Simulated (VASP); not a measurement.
Ta: geometry relaxation (part 1 of 2)

The run: geometry relaxation of Ta (Im-3m, 1 atom in the cell). Method and program: Kohn-Sham DFT of a periodic cell, PBE, VASP PAW PBE potentials, recommended, no spin polarisation (VASP 6.6.1).

The structure derives from an entry of the Crystallography Open Database.

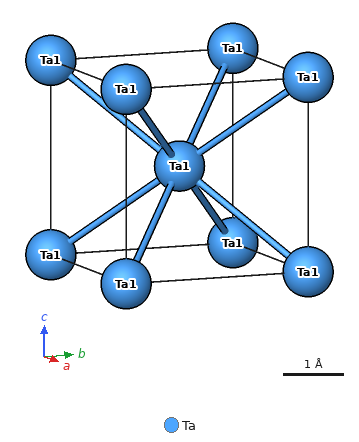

*The starting structure (ball-and-stick view of the cell 2 times as large as that of the calculation, set on its symmetry axes, seen slightly off an axis; atoms are numbered from 1 in the order of the input).*

Near neighbours in the crystal (not all of them lie inside the picture): Ta has 8 Ta at 2.86 Å.

**INCAR**
```
PREC = Accurate
ENCUT = 200
EDIFF = 1E-7
ISMEAR = 0
SIGMA = 0.1
LREAL = False
LASPH = True
NELM = 60
ALGO = Normal
ISIF = 3
LWAVE = False
LCHARG = False
GGA = PE
IBRION = 2
NSW = 80
EDIFFG = -0.002
```

**KPOINTS**
```
regular mesh
0
Gamma
  18 18 18
```

**POSCAR**
```
Ta
1.0
   -1.6512800000      1.6512800000      1.6512800000
    1.6512800000     -1.6512800000      1.6512800000
    1.6512800000      1.6512800000     -1.6512800000
Ta
1
Direct
    0.0000000000      0.0000000000      0.0000000000
```

Run on 1 thread of Intel Xeon (Granite Rapids), 64 GiB of memory available, shared host.

Run as:
```bash
cat potpaw_PBE.64/Ta_pv/POTCAR > POTCAR
mpirun -np 1 vasp_std > vasp.out
```

**OSZICAR**
```
N       E                     dE             d eps       ncg     rms          rms(c)
DAV:   1     0.140087785328E+02    0.14009E+02   -0.41359E+03  3665   0.576E+02
DAV:   2    -0.120114718156E+02   -0.26020E+02   -0.25408E+02  4132   0.142E+02
DAV:   3    -0.122878484060E+02   -0.27638E+00   -0.27404E+00  3949   0.151E+01
DAV:   4    -0.122889447518E+02   -0.10963E-02   -0.10959E-02  4001   0.837E-01
DAV:   5    -0.122889513626E+02   -0.66108E-05   -0.66104E-05  3981   0.525E-02    0.141E+01
DAV:   6    -0.119254374625E+02    0.36351E+00   -0.39334E-01  3645   0.752E+00    0.686E+00
DAV:   7    -0.118146770291E+02    0.11076E+00   -0.32459E-01  3677   0.650E+00    0.376E-01
DAV:   8    -0.118132767002E+02    0.14003E-02   -0.35508E-03  3779   0.738E-01    0.983E-02
DAV:   9    -0.118132474936E+02    0.29207E-04   -0.10517E-04  3729   0.117E-01    0.350E-02
DAV:  10    -0.118132462065E+02    0.12870E-05   -0.34892E-06  3864   0.244E-02    0.445E-03
DAV:  11    -0.118132452722E+02    0.93433E-06   -0.10559E-07  2656   0.428E-03    0.327E-04
DAV:  12    -0.118132450468E+02    0.22540E-06   -0.53308E-09  1840   0.579E-04    0.131E-04
DAV:  13    -0.118132450423E+02    0.45547E-08   -0.57215E-10  1818   0.237E-04
   1 F= -.11813245E+02 E0= -.11810215E+02  d E =-.118132E+02
       N       E                     dE             d eps       ncg     rms          rms(c)
DAV:   1    -0.118295192942E+02   -0.16274E-01   -0.60795E-01  3555   0.112E+01    0.130E+00
DAV:   2    -0.118145679483E+02    0.14951E-01   -0.19706E-02  3579   0.173E+00    0.455E-01
DAV:   3    -0.118112672805E+02    0.33007E-02   -0.10697E-02  3609   0.125E+00    0.148E-01
DAV:   4    -0.118113666881E+02   -0.99408E-04   -0.11469E-04  4118   0.874E-02    0.201E-02
DAV:   5    -0.118113676985E+02   -0.10104E-05   -0.78800E-06  3649   0.327E-02    0.999E-03
DAV:   6    -0.118113686043E+02   -0.90577E-06   -0.32683E-07  3658   0.556E-03    0.915E-04
DAV:   7    -0.118113686239E+02   -0.19623E-07   -0.32246E-09  1819   0.596E-04
   2 F= -.11811369E+02 E0= -.11808361E+02  d E =0.187642E-02
       N       E                     dE             d eps       ncg     rms          rms(c)
DAV:   1    -0.118234181973E+02   -0.12050E-01   -0.33457E-01  3554   0.840E+00    0.953E-01
DAV:   2    -0.118153620687E+02    0.80561E-02   -0.10920E-02  3577   0.127E+00    0.335E-01
DAV:   3    -0.118135208490E+02    0.18412E-02   -0.58054E-03  3603   0.913E-01    0.105E-01
DAV:   4    -0.118135212151E+02   -0.36613E-06   -0.61719E-05  4089   0.636E-02    0.146E-02
DAV:   5    -0.118135199318E+02    0.12834E-05   -0.39473E-06  3660   0.228E-02    0.740E-03
DAV:   6    -0.118135193437E+02    0.58804E-06   -0.14902E-07  3165   0.353E-03    0.549E-04
DAV:   7    -0.118135193267E+02    0.17059E-07   -0.30740E-09  1799   0.486E-04
   3 F= -.11813519E+02 E0= -.11810493E+02  d E =-.274284E-03
```

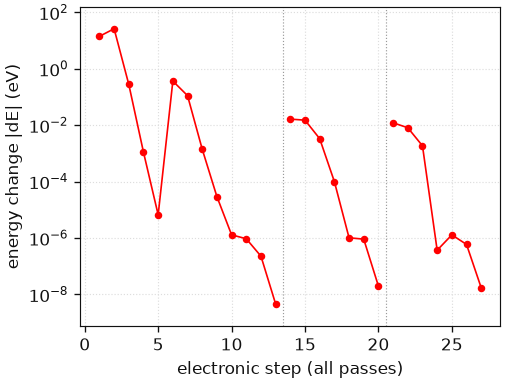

*Convergence of the self-consistent field: energy change |dE| against the electronic step. Each stretch between dotted lines is the SCF of one geometry step of a relaxation.*

The 3 ionic steps take 7 to 13 electronic steps each. The density is held fixed in the first few steps, and dE rises again when its update begins.

**Parts of OUTCAR**
```
PREC = Accurate
   ENCUT = 200
   EDIFF = 1E-7
   ISMEAR = 0
   LREAL = False
   LASPH = True
   NELM = 60
   ISIF = 3
   GGA = PE
   IBRION = 2
   NSW = 80
   EDIFFG = -0.002

 ion  position               nearest neighbor table
   1  0.000  0.000  0.000-

  LATTYP: Found a body centered cubic cell.
 ALAT       =     3.3025600000

  Lattice vectors:

 A1 = (  -1.6512800000,   1.6512800000,   1.6512800000)
 A2 = (   1.6512800000,  -1.6512800000,   1.6512800000)
 A3 = (   1.6512800000,   1.6512800000,  -1.6512800000)

Analysis of symmetry for initial positions (statically):
=====================================================================
 Subroutine PRICEL returns:
 Original cell was already a primitive cell.

 Routine SETGRP: Setting up the symmetry group for a
 body centered cubic supercell.

 Subroutine GETGRP returns: Found 48 space group operations
 (whereof 48 operations were pure point group operations)
 out of a pool of 48 trial point group operations.

The static configuration has the point symmetry O_h .

Analysis of symmetry for dynamics (positions and initial velocities):
=====================================================================
 Subroutine PRICEL returns:
 Original cell was already a primitive cell.

 Routine SETGRP: Setting up the symmetry group for a
 body centered cubic supercell.

 Subroutine GETGRP returns: Found 48 space group operations
 (whereof 48 operations were pure point group operations)
 out of a pool of 48 trial point group operations.

The dynamic configuration has the point symmetry O_h .

 Subroutine INISYM returns: Found 48 space group operations
 (whereof 48 operations are pure point group operations),
 and found     1 'primitive' translations

----------------------------------------------------------------------------------------

                                     Primitive cell

  volume of cell :      18.0104

  direct lattice vectors                    reciprocal lattice vectors
    -1.651280000  1.651280000  1.651280000     0.000000000  0.302795407  0.302795407
     1.651280000 -1.651280000  1.651280000     0.302795407  0.000000000  0.302795407
     1.651280000  1.651280000 -1.651280000     0.302795407  0.302795407  0.000000000

  length of vectors
     2.860100858  2.860100858  2.860100858     0.428217371  0.428217371  0.428217371

  position of ions in fractional coordinates (direct lattice)
     0.000000000  0.000000000  0.000000000

  ion indices of the primitive-cell ions
   primitive index   ion index
                 1           1

----------------------------------------------------------------------------------------

 KPOINTS: regular mesh

Automatic generation of k-mesh.
 Grid dimensions read from file:
 generate k-points for:   18   18   18

 Generating k-lattice:

  Cartesian coordinates                     Fractional coordinates (reciprocal lattice)
     0.000000000  0.016821967  0.016821967     0.055555556  0.000000000  0.000000000
     0.016821967  0.000000000  0.016821967     0.000000000  0.055555556  0.000000000
     0.016821967  0.016821967  0.000000000     0.000000000  0.000000000  0.055555556

  Length of vectors
     0.023789854  0.023789854  0.023789854

  Shift w.r.t. Gamma in fractional coordinates (k-lattice)
     0.000000000  0.000000000  0.000000000

 Subroutine IBZKPT returns following result:
 ===========================================

 Found    195 irreducible k-points:

 Following reciprocal coordinates:
            Coordinates               Weight
  0.000000  0.000000  0.000000      1.000000
  0.055556  0.000000  0.000000     12.000000
  0.111111  0.000000  0.000000     12.000000
  0.166667  0.000000  0.000000     12.000000
  0.222222  0.000000  0.000000     12.000000
  0.277778  0.000000  0.000000     12.000000
  0.333333  0.000000  0.000000     12.000000
  0.388889  0.000000  0.000000     12.000000
  0.444444  0.000000  0.000000     12.000000
  0.500000  0.000000  0.000000      6.000000
  0.055556  0.055556  0.000000     24.000000
  0.111111  0.055556 -0.000000     48.000000
  0.166667  0.055556  0.000000     48.000000
  0.222222  0.055556 -0.000000     48.000000
  0.277778  0.055556 -0.000000     48.000000
  0.333333  0.055556  0.000000     48.000000
  0.388889  0.055556 -0.000000     48.000000
  0.444444  0.055556  0.000000     48.000000
  0.111111  0.111111  0.000000     24.000000
  0.166667  0.111111  0.000000     48.000000
  0.222222  0.111111 -0.000000     48.000000
  0.277778  0.111111  0.000000     48.000000
  0.333333  0.111111  0.000000     48.000000
  0.388889  0.111111  0.000000     48.000000
 [... further k-points ...]
   k-points           NKPTS =    195   k-points in BZ     NKDIM =    195   number of bands    NBANDS=      9
   number of dos      NEDOS =    301   number of ions     NIONS =      1
   total plane-waves  NPLWV =   2744
   dimension x,y,z NGX =    14 NGY =   14 NGZ =   14
   dimension x,y,z NGXF=    28 NGYF=   28 NGZF=   28
   ions per type =               1
   NGX,Y,Z   is equivalent  to a cutoff of   8.14,  8.14,  8.14 a.u.
   NGXF,Y,Z  is equivalent  to a cutoff of  16.28, 16.28, 16.28 a.u.
 SYSTEM =  unknown system
   PREC   = accura    normal or accurate (medium, high low for compatibility)
   ISTART =      0    job   : 0-new  1-cont  2-samecut
   ICHARG =      2    charge: 1-file 2-atom 10-const
   ISPIN  =      1    spin polarized calculation?
   LNONCOLLINEAR =      F non collinear calculations
   LSORBIT =      F    spin-orbit coupling
   LASPH  =      T    aspherical Exc in radial PAW
   ENCUT  =  200.0 eV  14.70 Ry    3.83 a.u.   3.30  3.30  3.30*2*pi/ulx,y,z
   NELM   =     60;   NELMIN=  2; NELMDL= -5     # of ELM steps
   EDIFF  = 0.1E-06   stopping-criterion for ELM
   LREAL  =      F    real-space projection
   EDIFFG = -.2E-02   stopping-criterion for IOM
   NSW    =     80    number of steps for IOM
   IBRION =      2    ionic relax: 0-MD 1-quasi-New 2-CG
   NFREE  =      1    steps in history (QN), initial steepest desc. (CG)
   ISIF   =      3    stress and relaxation
   ISYM   =      2    0-nonsym 1-usesym 2-fastsym
   POTIM  = 0.5000    time-step for ionic-motion
   TEBEG  =    0.0;   TEEND  =   0.0 temperature during run
   PSTRESS=    0.0 pullay stress
   NELECT =      11.0000    total number of electrons
   NUPDOWN=      -1.0000    fix difference up-down
   EMIN   =  10.00;   EMAX   =-10.00  energy-range for DOS
   EFERMI =   0.00;   METHOD = LEGACY
   ISMEAR =     0;   SIGMA  =   0.10  broadening in eV -4-tet -1-fermi 0-gaus
   EFERMI_NEDOS =   21; number of points for ismear=-14 and -15
   IALGO  =     38    algorithm
   IMIX   =      4    mixing-type and parameters
     AMIX     =   0.40;   BMIX     =  1.00
     AMIX_MAG =   1.60;   BMIX_MAG =  1.00
  volume/ion in A,a.u.               =      18.01       121.54
  Fermi-wavevector in a.u.,A,eV,Ry     =   1.388988  2.624806 26.249534  1.929286
  Thomas-Fermi vector in A             =   2.513061
   LORBIT       =      0    0 simple, 1 ext, 2 COOP (PROOUT), +10 PAW based schemes
   GGA     = PE    functional components
   LHFCALC =     F    Hartree Fock is set to
   AEXX    =    0.0000 exact exchange contribution
   IVDW    =     0    specifies the selected vdW correction
   LEPSILON=     F    determine dielectric tensor
   LRPA    =     F    only Hartree local field effects (RPA)
 conjugate gradient relaxation of ions
 non-spin polarized calculation
 Gauss-broadening in eV      SIGMA  =   0.10
  energy-cutoff  :      200.00
  volume of cell :       18.01
 maximum number of plane-waves:       135
 NGX is ok and might be reduce to    14
   NGX =  7   NGY =  7   NGZ =  7

--------------------------------------- Ionic step        1  -------------------------------------------

 number of electron      11.0000020 magnetization
```

(Continued in part 2 of 2.)

Timing: the PBE cell relaxation behind this took 5.7 s on one MPI rank of Intel Xeon 6975P-C (Granite Rapids). The machine was shared, so the time is rough.

A second look at the settings:

There is a fault in the input of the VASP run above. ENCUT = 200 eV lies below the default cutoff (ENMAX) of the Ta_pv potential. An incomplete basis shows most in the stress, where it acts as a false pressure (Pulay stress), and so also in a relaxed cell. The usual choice for stresses is about 1.3 times the largest ENMAX.

So the calculation was run again with this line in the INCAR, all else as before:

```
ENCUT = 300
```

|  | first run | second run |
| --- | --- | --- |
| relaxed volume per atom (Å³) | 17.93 | 18.23 |
| relaxed length of the first cell vector (Å) | 2.856 | 2.872 |

With the change the relaxed volume per atom grows by 0.30 Å³ (1.7 %). As far as this setting goes, the second run's values are the better ones. The other settings and the input cell are as before, and weren't tested.

Both runs used VASP 6.6.1, the later one in a build with local bug fixes that don't change this comparison. The second took 13 s on one core of an Intel Xeon 6975P-C, on a shared host.
